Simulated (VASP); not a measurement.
## Workfunction calculation of CaSe (part 1 of 2)

The run: workfunction calculation of CaSe (slab, 8 atoms in the cell). Method and program: Kohn-Sham DFT of a periodic cell, PBE, VASP PAW PBE potentials, recommended, no spin polarisation (VASP 6.6.1).

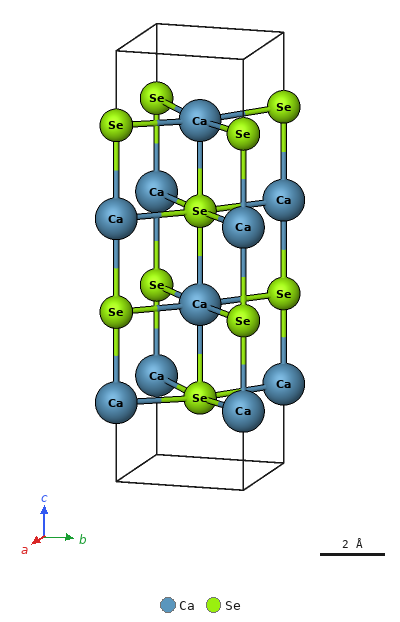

Fig. 1: The structure as given in the input (ball-and-stick view of the cell of the calculation, seen slightly off an axis). An atom can appear more than once, as a periodic image. Near neighbours in the periodic cell (some may lie outside the picture): Ca has 5 Se at 2.93 to 2.99 Å; Ca has 6 Se at 2.98 to 3.02 Å; Se has 5 Ca at 2.99 to 3.02 Å; Se has 6 Ca at 2.93 to 3.02 Å.

### INCAR
```
SYSTEM = CaSe
ALGO = Normal ; DIPOL = 0.5 0.5 0.500
EDIFF = 1E-6 ; ENCUT = 520
GGA = PE ; IDIPOL = 3
ISIF = 2 ; ISMEAR = 0
KPAR = 2 ; LASPH = .True.
LCHARG = .True. ; LDIPOL = .True.
LREAL = .False. ; LVACPOTAV = .True.
LVHAR = .True. ; LWAVE = .False.
NELM = 60 ; PREC = Accurate
SIGMA = 0.03
```

### KPOINTS
```
k-points
0
Gamma
  6 6 1
  0 0 0
```

### POSCAR
```
CaSe                                    
1.0
    4.2181464700      0.0000000000      0.0000000000
    0.0000000000      4.2181464700      0.0000000000
    0.0000000000      0.0000000000     13.9480400000
  Ca              Se            
     4     4
Direct
     0.0000000000000000    0.0000000000000000    0.1832923327525032
     0.5000000000000000    0.5000000000000000    0.3897291654435964
     0.0000000000000000    0.0000000000000000    0.6102708345564039
     0.5000000000000000    0.5000000000000000    0.8167076672474968
     0.5000000000000000    0.5000000000000000    0.1730052654280903
     0.0000000000000000    0.0000000000000000    0.3935639273720091
     0.5000000000000000    0.5000000000000000    0.6064360726279909
     0.0000000000000000    1.0000000000000000    0.8269947345719096
```

Run on 2 threads of Intel Xeon (Granite Rapids), 64 GiB of memory available, shared host.

Launch command:
```bash
cat potpaw_PBE.64/Ca_sv/POTCAR potpaw_PBE.64/Se/POTCAR > POTCAR
mpirun -np 2 vasp_std > vasp.out
```

### OSZICAR
```
N       E                     dE             d eps       ncg     rms          rms(c)
DAV:   1     0.595355109822E+03    0.59536E+03   -0.30171E+04   800   0.152E+03
DAV:   2     0.864427756595E+01   -0.58671E+03   -0.57479E+03   936   0.414E+02
DAV:   3    -0.351700897936E+02   -0.43814E+02   -0.42810E+02  1090   0.908E+01
DAV:   4    -0.381880946378E+02   -0.30180E+01   -0.30132E+01  1296   0.230E+01
DAV:   5    -0.382994939713E+02   -0.11140E+00   -0.11137E+00  1152   0.382E+00    0.873E+00
DAV:   6    -0.373138667566E+02    0.98563E+00   -0.21385E+00   896   0.461E+00    0.526E+00
DAV:   7    -0.371644501677E+02    0.14942E+00   -0.12689E+00   944   0.420E+00    0.141E+00
DAV:   8    -0.371799767360E+02   -0.15527E-01   -0.19223E-01   962   0.177E+00    0.317E-01
DAV:   9    -0.371834440453E+02   -0.34673E-02   -0.14348E-02  1128   0.438E-01    0.223E-01
DAV:  10    -0.371889771673E+02   -0.55331E-02   -0.57920E-03   874   0.287E-01    0.870E-02
DAV:  11    -0.371898384712E+02   -0.86130E-03   -0.17414E-03   904   0.143E-01    0.476E-02
DAV:  12    -0.371899795318E+02   -0.14106E-03   -0.36089E-04  1128   0.614E-02    0.188E-02
DAV:  13    -0.371900676478E+02   -0.88116E-04   -0.10778E-04   896   0.381E-02    0.625E-03
DAV:  14    -0.371900811853E+02   -0.13537E-04   -0.15770E-05   832   0.132E-02    0.327E-03
DAV:  15    -0.371900836813E+02   -0.24960E-05   -0.38255E-06   736   0.755E-03    0.150E-03
DAV:  16    -0.371900840340E+02   -0.35272E-06   -0.45009E-07   576   0.320E-03
   1 F= -.37190084E+02 E0= -.37190084E+02  d E =-.167996E-12
```

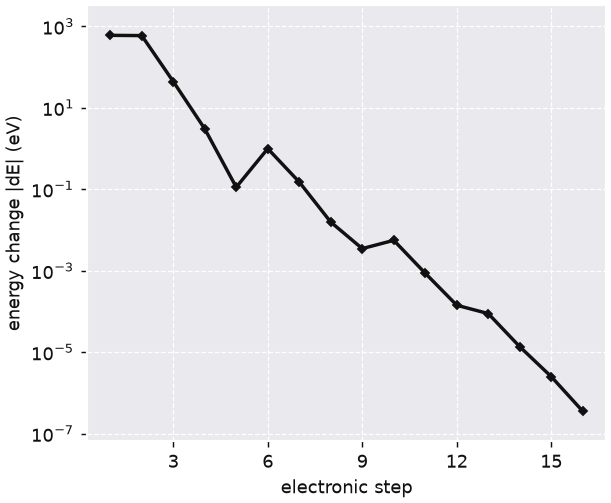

Fig. 2: Convergence of the self-consistent field: energy change |dE| against the electronic step. It takes 16 electronic steps. The density is held fixed in the first few steps, and dE rises again when its update begins.

### Parts of OUTCAR
```
SYSTEM = CaSe
   EDIFF = 1E-6
   ENCUT = 520
   GGA = PE
   ISIF = 2
   ISMEAR = 0
   LASPH = .True.
   LREAL = .False.
   NELM = 60
   PREC = Accurate

 ion  position               nearest neighbor table
   1  0.000  0.000  0.183-   6 2.93
   2  0.500  0.500  0.390-   6 2.98   6 2.98   6 2.98   6 2.98
   3  0.000  0.000  0.610-   7 2.98   7 2.98   7 2.98   7 2.98
   4  0.500  0.500  0.817-   7 2.93
   5  0.500  0.500  0.173-
   6  0.000  0.000  0.394-   1 2.93   2 2.98   2 2.98   2 2.98   2 2.98
   7  0.500  0.500  0.606-   4 2.93   3 2.98   3 2.98   3 2.98   3 2.98
   8  0.000  0.000  0.827-

  LATTYP: Found a simple tetragonal cell.
 ALAT       =     4.2181464700
 C/A-ratio  =     3.3066751236

  Lattice vectors:

 A1 = (   4.2181464700,   0.0000000000,   0.0000000000)
 A2 = (   0.0000000000,   4.2181464700,   0.0000000000)
 A3 = (   0.0000000000,   0.0000000000,  13.9480400000)

Analysis of symmetry for initial positions (statically):
=====================================================================
 Subroutine PRICEL returns:
 Original cell was already a primitive cell.

 Routine SETGRP: Setting up the symmetry group for a
 simple tetragonal supercell.

 Subroutine GETGRP returns: Found 16 space group operations
 (whereof  8 operations were pure point group operations)
 out of a pool of 16 trial point group operations.

The static configuration has the point symmetry C_4v.
 The point group associated with its full space group is D_4h.

Analysis of symmetry for dynamics (positions and initial velocities):
=====================================================================
 Subroutine PRICEL returns:
 Original cell was already a primitive cell.

 Routine SETGRP: Setting up the symmetry group for a
 simple tetragonal supercell.

 Subroutine GETGRP returns: Found 16 space group operations
 (whereof  8 operations were pure point group operations)
 out of a pool of 16 trial point group operations.

The dynamic configuration has the point symmetry C_4v.
 The point group associated with its full space group is D_4h.

 Subroutine INISYM returns: Found 16 space group operations
 (whereof  8 operations are pure point group operations),
 and found     1 'primitive' translations

----------------------------------------------------------------------------------------

                                     Primitive cell

  volume of cell :     248.1741

  direct lattice vectors                    reciprocal lattice vectors
     4.218146470  0.000000000  0.000000000     0.237070952  0.000000000  0.000000000
     0.000000000  4.218146470  0.000000000     0.000000000  0.237070952  0.000000000
     0.000000000  0.000000000 13.948040000     0.000000000  0.000000000  0.071694661

  length of vectors
     4.218146470  4.218146470 13.948040000     0.237070952  0.237070952  0.071694661

  position of ions in fractional coordinates (direct lattice)
     0.000000000  0.000000000  0.183292333
     0.500000000  0.500000000  0.389729165
     0.000000000  0.000000000  0.610270835
     0.500000000  0.500000000  0.816707667
     0.500000000  0.500000000  0.173005265
     0.000000000  0.000000000  0.393563927
     0.500000000  0.500000000  0.606436073
     0.000000000  0.000000000  0.826994735

  ion indices of the primitive-cell ions
   primitive index   ion index
                 1           1
                 2           2
                 3           3
                 4           4
                 5           5
                 6           6
                 7           7
                 8           8

----------------------------------------------------------------------------------------

 KPOINTS: k-points

Automatic generation of k-mesh.
 Grid dimensions read from file:
 generate k-points for:    6    6    1

 Generating k-lattice:

  Cartesian coordinates                     Fractional coordinates (reciprocal lattice)
     0.039511825  0.000000000  0.000000000     0.166666667  0.000000000  0.000000000
     0.000000000  0.039511825  0.000000000     0.000000000  0.166666667  0.000000000
     0.000000000  0.000000000  0.071694661     0.000000000  0.000000000  1.000000000

  Length of vectors
     0.039511825  0.039511825  0.071694661

  Shift w.r.t. Gamma in fractional coordinates (k-lattice)
     0.000000000  0.000000000  0.000000000

 Subroutine IBZKPT returns following result:
 ===========================================

 Found     10 irreducible k-points:

 Following reciprocal coordinates:
            Coordinates               Weight
  0.000000  0.000000  0.000000      1.000000
  0.166667  0.000000  0.000000      4.000000
  0.333333  0.000000  0.000000      4.000000
  0.500000  0.000000  0.000000      2.000000
  0.166667  0.166667  0.000000      4.000000
  0.333333  0.166667  0.000000      8.000000
  0.500000  0.166667  0.000000      4.000000
  0.333333  0.333333  0.000000      4.000000
  0.500000  0.333333  0.000000      4.000000
  0.500000  0.500000  0.000000      1.000000
   k-points           NKPTS =     10   k-points in BZ     NKDIM =     10   number of bands    NBANDS=     38
   number of dos      NEDOS =    301   number of ions     NIONS =      8
   total plane-waves  NPLWV = 110592
   dimension x,y,z NGX =    32 NGY =   32 NGZ =  108
   dimension x,y,z NGXF=    64 NGYF=   64 NGZF=  216
   ions per type =               4   4
   NGX,Y,Z   is equivalent  to a cutoff of  12.61, 12.61, 12.87 a.u.
   NGXF,Y,Z  is equivalent  to a cutoff of  25.22, 25.22, 25.74 a.u.
 SYSTEM =  CaSe
   PREC   = accura    normal or accurate (medium, high low for compatibility)
   ISTART =      0    job   : 0-new  1-cont  2-samecut
   ICHARG =      2    charge: 1-file 2-atom 10-const
   ISPIN  =      1    spin polarized calculation?
   LNONCOLLINEAR =      F non collinear calculations
   LSORBIT =      F    spin-orbit coupling
   LASPH  =      T    aspherical Exc in radial PAW
   ENCUT  =  520.0 eV  38.22 Ry    6.18 a.u.   7.84  7.84 25.93*2*pi/ulx,y,z
   NELM   =     60;   NELMIN=  2; NELMDL= -5     # of ELM steps
   EDIFF  = 0.1E-05   stopping-criterion for ELM
   LREAL  =      F    real-space projection
   EDIFFG = 0.1E-04   stopping-criterion for IOM
   NSW    =      0    number of steps for IOM
   IBRION =     -1    ionic relax: 0-MD 1-quasi-New 2-CG
   NFREE  =      0    steps in history (QN), initial steepest desc. (CG)
   ISIF   =      2    stress and relaxation
   ISYM   =      2    0-nonsym 1-usesym 2-fastsym
   POTIM  = 0.5000    time-step for ionic-motion
   TEBEG  =    0.0;   TEEND  =   0.0 temperature during run
   PSTRESS=    0.0 pullay stress
   NELECT =      64.0000    total number of electrons
   NUPDOWN=      -1.0000    fix difference up-down
   EMIN   =  10.00;   EMAX   =-10.00  energy-range for DOS
   EFERMI =   0.00;   METHOD = LEGACY
   ISMEAR =     0;   SIGMA  =   0.03  broadening in eV -4-tet -1-fermi 0-gaus
   EFERMI_NEDOS =   21; number of points for ismear=-14 and -15
   IALGO  =     38    algorithm
   IMIX   =      4    mixing-type and parameters
     AMIX     =   0.40;   BMIX     =  1.00
     AMIX_MAG =   1.60;   BMIX_MAG =  1.00
  volume/ion in A,a.u.               =      31.02       209.35
  Fermi-wavevector in a.u.,A,eV,Ry     =   1.042036  1.969162 14.773732  1.085839
  Thomas-Fermi vector in A             =   2.176683
   LORBIT       =      0    0 simple, 1 ext, 2 COOP (PROOUT), +10 PAW based schemes
   GGA     = PE    functional components
   LHFCALC =     F    Hartree Fock is set to
   AEXX    =    0.0000 exact exchange contribution
   IVDW    =     0    specifies the selected vdW correction
   LEPSILON=     F    determine dielectric tensor
   LRPA    =     F    only Hartree local field effects (RPA)
 non-spin polarized calculation
 Gauss-broadening in eV      SIGMA  =   0.03
  energy-cutoff  :      520.00
  volume of cell :      248.17
 maximum number of plane-waves:      6710
 NGX is ok and might be reduce to    32
   NGX = 15   NGY = 15   NGZ = 51

 dipolmoment           0.000000      0.000000     -0.000000 electrons x Angstroem

 number of electron      63.9999985 magnetization

 dipolmoment           0.000000      0.000000      0.000000 electrons x Angstroem

 Free energy of the ion-electron system (eV)
  ---------------------------------------------------
  ext. energy  EPLUGINS =         0.00000000
  ---------------------------------------------------
  free energy    TOTEN  =       -37.19008403 eV

  energy without entropy =      -37.19008403  energy(sigma->0) =      -37.19008403

 E-fermi :   1.3722     XC(G=0):  -8.1954     alpha+bet : -8.2827

 val. band max:        1.2300981090   @ k =   0.0000   0.0000   0.0000
 cond. band min:       3.4659038608   @ k =   0.0000   0.0000   0.0000
 fundamental gap:      2.2358057517
 Fermi energy:         1.3722282805
```

(Continued in part 2 of 2.)

The VASP run behind this needed 35 s of wall time on 2 MPI ranks of Intel Xeon 6975P-C (Granite Rapids). The machine was shared with other jobs, which can slow a run.

Refining the calculation:

There is a warning in the output of the VASP run above:

```
The minimum charge density times volume of the cell along the axis
of the dipole correction is larger 1E-1, which could mean that your
workfunction is not accurate as there is no field free region in
your cell. Please consider either increasing the size of your cell
along the dipole correction (vacuum dimension) or perhaps
increasing the precision of your calculation.
```

The vacuum is too thin. The density hasn't died away where the dipole correction puts its step in the potential, so the correction isn't reliable.

The run was repeated with 8 Å more vacuum around the slab, and nothing else changed.

The warning no longer appears.

|  | first run | second run |
| --- | --- | --- |
| energy per atom, σ → 0 (eV) | -4.6488 | -4.6412 |
| largest force on an atom (eV/Å) | 0.003 | 0.083 |

With the change the energy per atom rises by 0.0076 eV and the largest force rises by 0.080 eV/Å. As far as this setting goes, the second run's values are the better ones. The other settings are as before, and weren't tested. A separate warning, that VASP found no points to average the vacuum level over, does appear in the second run's output, so the level should be checked against the potential.

Both runs used VASP 6.6.1, the later one in a build with local bug fixes that don't change this comparison. The second took 170 s on one core of an Intel Xeon 6975P-C, on a shared host.
